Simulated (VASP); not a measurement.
## Geometry relaxation, with input and output: GaN (part 3 of 3)

The same run, continued: GaN (P6₃mc, 4 atoms in the cell); Kohn-Sham DFT of a periodic cell, PBE, VASP PAW PBE potentials, recommended, no spin polarisation (VASP 6.6.1); cutoff 350 eV, 12×12×6 k-mesh, Gaussian smearing of 0.02 eV. The structure derives from an entry of the Crystallography Open Database.

Geometry of the input (Å; fractional positions):
```
3.1698  0.0000  -0.0000
-1.5849  2.7451  0.0000
-0.0000  0.0000  5.1631
Ga 0.3333  0.6667  0.9992
Ga 0.6667  0.3333  0.4992
N  0.3333  0.6667  0.3758
N  0.6667  0.3333  0.8758
```

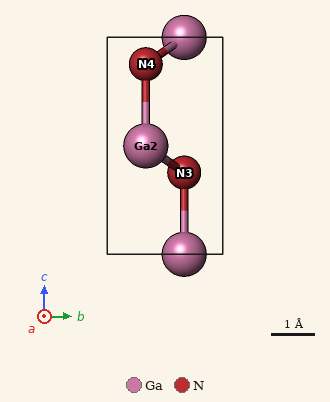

Figure 1. The geometry at step 3, counting from 0 (ball-and-stick view of the cell of the calculation, along the a axis; atoms are numbered from 1 in the order of the input).

### Parts of OUTCAR, continued
```
  FORCE on cell =-STRESS in cart. coord.  units (eV):
  Direction    XX          YY          ZZ          XY          YZ          ZX
  --------------------------------------------------------------------------------------
  -------------------------------------------------------------------------------------
  Total       -0.0379041     -0.0379041     -0.0131643     -0.0000000      0.0000000      0.0000000
  in kB       -1.3523970     -1.3523970     -0.4696948     -0.0000000      0.0000000      0.0000000
  external PRESSURE =      -1.0581630 kB  Pullay stress =       0.0000000 kB

 VOLUME and BASIS-vectors are now :
 -----------------------------------------------------------------------------
  energy-cutoff  :      350.00
  volume of cell :       44.90
      direct lattice vectors                 reciprocal lattice vectors
     3.169166702 -0.000000000  0.000000000     0.315540359  0.182177312 -0.000000000
    -1.584583351  2.744578869 -0.000000000     0.000000000  0.364354623 -0.000000000
     0.000000000  0.000000000  5.162645632     0.000000000  0.000000000  0.193699136

 POSITION                                       TOTAL-FORCE (eV/Angst)
 -----------------------------------------------------------------------------------
     -0.00000      1.82972      5.15850        -0.000000     -0.000000      0.000980
      1.58458      0.91486      2.57718         0.000000      0.000000      0.000980
     -0.00000      1.82972      1.94014        -0.000000     -0.000000     -0.000980
      1.58458      0.91486      4.52146         0.000000     -0.000000     -0.000980
 -----------------------------------------------------------------------------------
    total drift:                               -0.000009      0.000008     -0.002273

  FREE ENERGIE OF THE ION-ELECTRON SYSTEM (eV)
  ---------------------------------------------------
  free  energy   TOTEN  =       -24.2422428755 eV

  energy  without entropy=      -24.2422428755  energy(sigma->0) =      -24.24224288

--------------------------------------- Ionic step        6  -------------------------------------------

 number of electron      35.9999966 magnetization

------------------------ aborting loop because EDIFF is reached ----------------------------------------

  FORCE on cell =-STRESS in cart. coord.  units (eV):
  Direction    XX          YY          ZZ          XY          YZ          ZX
  --------------------------------------------------------------------------------------
  -------------------------------------------------------------------------------------
  Total       -0.0038032     -0.0038032      0.0075069     -0.0000000      0.0000000      0.0000000
  in kB       -0.1357537     -0.1357537      0.2679587     -0.0000000      0.0000000      0.0000000
  external PRESSURE =      -0.0011829 kB  Pullay stress =       0.0000000 kB

 VOLUME and BASIS-vectors are now :
 -----------------------------------------------------------------------------
  energy-cutoff  :      350.00
  volume of cell :       44.89
      direct lattice vectors                 reciprocal lattice vectors
     3.168611356 -0.000000000  0.000000000     0.315595662  0.182209241 -0.000000000
    -1.584305678  2.744097925 -0.000000000     0.000000000  0.364418482 -0.000000000
     0.000000000  0.000000000  5.162194147     0.000000000  0.000000000  0.193716077

 POSITION                                       TOTAL-FORCE (eV/Angst)
 -----------------------------------------------------------------------------------
     -0.00000      1.82940      5.15805         0.000000      0.000000      0.002260
      1.58431      0.91470      2.57695        -0.000000     -0.000000      0.002260
     -0.00000      1.82940      1.93997        -0.000000      0.000000     -0.002260
      1.58431      0.91470      4.52107         0.000000     -0.000000     -0.002260
 -----------------------------------------------------------------------------------
    total drift:                               -0.000009      0.000007     -0.001781

  FREE ENERGIE OF THE ION-ELECTRON SYSTEM (eV)
  ---------------------------------------------------
  free  energy   TOTEN  =       -24.2422507257 eV

  energy  without entropy=      -24.2422507257  energy(sigma->0) =      -24.24225073

--------------------------------------- Ionic step        7  -------------------------------------------

 number of electron      35.9999966 magnetization

 Free energy of the ion-electron system (eV)
  ---------------------------------------------------
  ext. energy  EPLUGINS =         0.00000000
  ---------------------------------------------------
  free energy    TOTEN  =       -24.24225201 eV

  energy without entropy =      -24.24225201  energy(sigma->0) =      -24.24225201

 E-fermi :   5.6326     XC(G=0): -11.7669

 val. band max:        5.5214992557   @ k =   0.0000   0.0000   0.0000
 cond. band min:       7.5181811275   @ k =   0.0000   0.0000   0.0000
 fundamental gap:      1.9966818718
 Fermi energy:         5.6326181021

 k-point     1 :       0.0000    0.0000    0.0000
  band No.  band energies     occupation
      1     -10.6480      2.00000
      2      -9.6571      2.00000
      3      -7.9207      2.00000
      4      -7.9047      2.00000
      5      -7.9047      2.00000
      6      -7.8395      2.00000
      7      -7.8395      2.00000
      8      -7.6343      2.00000
      9      -7.6343      2.00000
     10      -7.5318      2.00000
     11      -7.5318      2.00000
     12      -6.3262      2.00000
     13      -1.6642      2.00000
     14       4.4554      2.00000
     15       4.4554      2.00000
     16       5.4899      2.00000
     17       5.5215      2.00000
     18       5.5215      2.00000
     19       7.5182      0.00000
     20       9.8779      0.00000
     21      14.8325      0.00000
     22      15.5170      0.00000

 k-point     2 :       0.0833    0.0000    0.0000
  band No.  band energies     occupation
      1     -10.5769      2.00000
      2      -9.6372      2.00000
      3      -7.9142      2.00000
      4      -7.8940      2.00000
      5      -7.8829      2.00000
      6      -7.8315      2.00000
      7      -7.8251      2.00000
      8      -7.6404      2.00000
      9      -7.6351      2.00000
     10      -7.5444      2.00000
     11      -7.5299      2.00000
     12      -6.2776      2.00000
     13      -1.5599      2.00000
     14       3.9456      2.00000
     15       4.3168      2.00000
     16       4.9017      2.00000
     17       5.4212      2.00000
     18       5.4598      2.00000
     19       8.0930      0.00000
     20      10.3225      0.00000
     21      14.6466      0.00000
     22      15.0258      0.00000

 k-point     3 :       0.1667    0.0000    0.0000
  band No.  band energies     occupation
      1     -10.3819      2.00000
      2      -9.5887      2.00000
      3      -7.8889      2.00000
      4      -7.8679      2.00000
      5      -7.8256      2.00000
      6      -7.7936      2.00000
      7      -7.7854      2.00000
      8      -7.6572      2.00000
      9      -7.6330      2.00000
     10      -7.5715      2.00000
     11      -7.5255      2.00000
     12      -6.1419      2.00000
     13      -1.2660      2.00000
     14       2.7665      2.00000
     15       3.7970      2.00000
     16       3.9491      2.00000
     17       5.2029      2.00000
     18       5.2818      2.00000
     19       9.0447      0.00000
     20      11.1753      0.00000
     21      13.7708      0.00000
     22      14.5576      0.00000

 k-point     4 :       0.2500    0.0000    0.0000
  band No.  band energies     occupation
      1     -10.1208      2.00000
      2      -9.5347      2.00000
      3      -7.8625      2.00000
      4      -7.8421      2.00000
      5      -7.7760      2.00000
      6      -7.7316      2.00000
      7      -7.6780      2.00000
      8      -7.6668      2.00000
      9      -7.6180      2.00000
     10      -7.5581      2.00000
     11      -7.5200      2.00000
     12      -5.9498      2.00000
     13      -0.8290      2.00000
     14       1.4635      2.00000
     15       2.6291      2.00000
     16       3.4948      2.00000
     17       4.7999      2.00000
     18       5.0201      2.00000
     19       9.8947      0.00000
     20      11.5621      0.00000
     21      12.9815      0.00000
     22      14.1744      0.00000

 k-point     5 :       0.3333    0.0000    0.0000
  band No.  band energies     occupation
      1      -9.8779      2.00000
      2      -9.4947      2.00000
      3      -7.8496      2.00000
      4      -7.8288      2.00000
      5      -7.7437      2.00000
      6      -7.6796      2.00000
      7      -7.6767      2.00000
      8      -7.6442      2.00000
      9      -7.5866      2.00000
     10      -7.5133      2.00000
     11      -7.2601      2.00000
     12      -5.7759      2.00000
     13      -0.5106      2.00000
     14       0.5422      2.00000
     15       1.5758      2.00000
     16       3.0934      2.00000
     17       4.2344      2.00000
     18       4.7538      2.00000
     19      10.4710      0.00000
     20      11.3532      0.00000
     21      12.3022      0.00000
     22      14.1020      0.00000

 [... the levels of 18 k-points are left out ...]

 k-point    24 :       0.3333    0.0000    0.1667
  band No.  band energies     occupation
      1      -9.8345      2.00000
      2      -9.5021      2.00000
      3      -7.8544      2.00000
      4      -7.8183      2.00000
      5      -7.7605      2.00000
      6      -7.6883      2.00000
      7      -7.6825      2.00000
      8      -7.6295      2.00000
      9      -7.5832      2.00000
     10      -7.5201      2.00000
     11      -7.2106      2.00000
     12      -5.9519      2.00000
     13      -0.5385      2.00000
     14       0.8339      2.00000
     15       1.4922      2.00000
     16       3.1936      2.00000
     17       4.3328      2.00000
     18       4.6281      2.00000
     19      10.1651      0.00000
     20      11.3536      0.00000
     21      12.6418      0.00000
     22      13.9223      0.00000

 [... further k-points ...]

------------------------ aborting loop because EDIFF is reached ----------------------------------------

  FORCE on cell =-STRESS in cart. coord.  units (eV):
  Direction    XX          YY          ZZ          XY          YZ          ZX
  --------------------------------------------------------------------------------------
  -------------------------------------------------------------------------------------
  Total       -0.0047945     -0.0047945      0.0007891     -0.0000000     -0.0000000      0.0000000
  in kB       -0.1711387     -0.1711387      0.0281664     -0.0000000     -0.0000000      0.0000000
  external PRESSURE =      -0.1047037 kB  Pullay stress =       0.0000000 kB

 VOLUME and BASIS-vectors are now :
 -----------------------------------------------------------------------------
  energy-cutoff  :      350.00
  volume of cell :       44.89
      direct lattice vectors                 reciprocal lattice vectors
     3.168503880 -0.000000000 -0.000000000     0.315606368  0.182215422 -0.000000000
    -1.584251940  2.744004848 -0.000000000     0.000000000  0.364430843 -0.000000000
    -0.000000000  0.000000000  5.162624240     0.000000000  0.000000000  0.193699939

 POSITION                                       TOTAL-FORCE (eV/Angst)
 -----------------------------------------------------------------------------------
     -0.00000      1.82934      5.15857        -0.000000      0.000000      0.000202
      1.58425      0.91467      2.57726         0.000000     -0.000000      0.000202
     -0.00000      1.82934      1.94003        -0.000000      0.000000     -0.000202
      1.58425      0.91467      4.52135         0.000000     -0.000000     -0.000202
 -----------------------------------------------------------------------------------
    total drift:                               -0.000009      0.000007     -0.003496

  FREE ENERGIE OF THE ION-ELECTRON SYSTEM (eV)
  ---------------------------------------------------
  free  energy   TOTEN  =       -24.2422520066 eV

  energy  without entropy=      -24.2422520066  energy(sigma->0) =      -24.24225201

 reached required accuracy - stopping structural energy minimisation
```

### CONTCAR
```
GaN
   1.00000000000000
     3.1685038800286134   -0.0000000000000229   -0.0000000000000000
    -1.5842519399643464    2.7440048480270600   -0.0000000000000000
    -0.0000000000000000    0.0000000000000000    5.1626242400069389
  Ga              N
     2     2
Direct
     0.3333333300000021    0.6666666699999979    0.9992154635488915
     0.6666666699999979    0.3333333300000021    0.4992154635488914
     0.3333333300000021    0.6666666699999979    0.3757845364511086
     0.6666666699999979    0.3333333300000021    0.8757845364511085

  0.00000000E+00  0.00000000E+00  0.00000000E+00
  0.00000000E+00  0.00000000E+00  0.00000000E+00
  0.00000000E+00  0.00000000E+00  0.00000000E+00
  0.00000000E+00  0.00000000E+00  0.00000000E+00
```

### Trajectory as extended XYZ (Å, eV, eV/Å), 7 frames, from step=0 to step=6
```
4
Lattice="3.1698 0.0000 0.0000 -1.5849 2.7451 0.0000 0.0000 0.0000 5.1631" Properties=species:S:1:pos:R:3:forces:R:3 step=0 energy=-24.24222
Ga    0.0000    1.8301    5.1590    0.0000   0.0000  -0.0003
Ga    1.5849    0.9150    2.5774    0.0000   0.0000  -0.0003
N     0.0000    1.8301    1.9403    0.0000   0.0000   0.0003
N     1.5849    0.9150    4.5219    0.0000   0.0000   0.0003
4
Lattice="3.1670 -0.0000 0.0000 -1.5835 2.7427 -0.0000 0.0000 0.0000 5.1609" Properties=species:S:1:pos:R:3:forces:R:3 step=1 energy=-24.24220
Ga    0.0000    1.8285    5.1567    0.0000   0.0000   0.0057
Ga    1.5835    0.9142    2.5763    0.0000   0.0000   0.0057
N     0.0000    1.8285    1.9395    0.0000   0.0000  -0.0057
N     1.5835    0.9142    4.5199    0.0000   0.0000  -0.0057
4
Lattice="3.1685 -0.0000 0.0000 -1.5843 2.7440 -0.0000 0.0000 0.0000 5.1621" Properties=species:S:1:pos:R:3:forces:R:3 step=2 energy=-24.24225
Ga    0.0000    1.8294    5.1580    0.0000   0.0000   0.0023
Ga    1.5843    0.9147    2.5769    0.0000   0.0000   0.0023
N     0.0000    1.8294    1.9400    0.0000   0.0000  -0.0023
N     1.5843    0.9147    4.5210    0.0000   0.0000  -0.0023
4
Lattice="3.1686 -0.0000 0.0000 -1.5843 2.7441 -0.0000 0.0000 0.0000 5.1622" Properties=species:S:1:pos:R:3:forces:R:3 step=3 energy=-24.24225
Ga    0.0000    1.8294    5.1580    0.0000   0.0000   0.0023
Ga    1.5843    0.9147    2.5769    0.0000   0.0000   0.0023
N     0.0000    1.8294    1.9400    0.0000   0.0000  -0.0023
N     1.5843    0.9147    4.5210    0.0000   0.0000  -0.0023
4
Lattice="3.1692 -0.0000 0.0000 -1.5846 2.7446 -0.0000 0.0000 0.0000 5.1626" Properties=species:S:1:pos:R:3:forces:R:3 step=4 energy=-24.24224
Ga    0.0000    1.8297    5.1585    0.0000   0.0000   0.0010
Ga    1.5846    0.9149    2.5772    0.0000   0.0000   0.0010
N     0.0000    1.8297    1.9401    0.0000   0.0000  -0.0010
N     1.5846    0.9149    4.5215    0.0000   0.0000  -0.0010
4
Lattice="3.1686 -0.0000 0.0000 -1.5843 2.7441 -0.0000 0.0000 0.0000 5.1622" Properties=species:S:1:pos:R:3:forces:R:3 step=5 energy=-24.24225
Ga    0.0000    1.8294    5.1580    0.0000   0.0000   0.0023
Ga    1.5843    0.9147    2.5770    0.0000   0.0000   0.0023
N     0.0000    1.8294    1.9400    0.0000   0.0000  -0.0023
N     1.5843    0.9147    4.5211    0.0000   0.0000  -0.0023
4
Lattice="3.1685 -0.0000 -0.0000 -1.5843 2.7440 -0.0000 -0.0000 0.0000 5.1626" Properties=species:S:1:pos:R:3:forces:R:3 step=6 energy=-24.24225
Ga    0.0000    1.8293    5.1586    0.0000   0.0000   0.0002
Ga    1.5843    0.9147    2.5773    0.0000   0.0000   0.0002
N     0.0000    1.8293    1.9400    0.0000   0.0000  -0.0002
N     1.5843    0.9147    4.5213    0.0000   0.0000  -0.0002
```

### Summary

- outcome: converged
- space group (tolerance 0.01 Å): P6₃mc (186)
- electrons treated: 36
- free energy: −24.2423 eV
- Fermi energy: 5.633 eV
- gap on the k-point mesh: 2.00 eV
- pressure: −0.01 GPa
- final volume: 44.89 Å³
- largest force (length of the vector) at the end: under 0.001 eV/Å
- final cell: a = 3.169 Å, b = 3.169 Å, c = 5.163 Å, α = 90.00°, β = 90.00°, γ = 120.00°
- hardware: 4 threads of Intel Xeon @ 2.50GHz (Skylake/Cascade Lake), 64 GiB of memory available, shared host
- wall time: 48 s (CPU time 3 min)
- peak memory: 0.16 GiB

A second look at the settings:

A setting needs another look in the VASP run above. ENCUT = 350 eV lies below the default cutoff (ENMAX) of the N potential. An incomplete basis shows most in the stress, where it acts as a false pressure (Pulay stress), and so also in a relaxed cell. The usual choice for stresses is about 1.3 times the largest ENMAX.

So the calculation was run again with this line in the INCAR, and nothing else changed:

```
ENCUT = 520
```

|  | first run | second run |
| --- | --- | --- |
| relaxed volume per atom (Å³) | 11.22 | 11.76 |
| relaxed length of the first cell vector (Å) | 3.169 | 3.219 |
| relaxed length of the third cell vector (Å) | 5.163 | 5.244 |
| gap on the k mesh (eV) | 2.00 | 1.71 |

With the change the relaxed volume per atom grows by 0.54 Å³ (4.8 %) and the gap falls by 0.29 eV. As far as this setting goes, the second run's values are the better ones. The other settings and the input cell are as before, and weren't tested.

Both runs used VASP 6.6.1, the later one in a build with local bug fixes that don't change this comparison. The second took 192 s on one core of an Intel Xeon 6975P-C, on a shared host.

Command line:

```sh
cat potpaw_PBE.64/Ga_d/POTCAR potpaw_PBE.64/N/POTCAR > POTCAR
mpirun -np 4 vasp_std > vasp.out
```
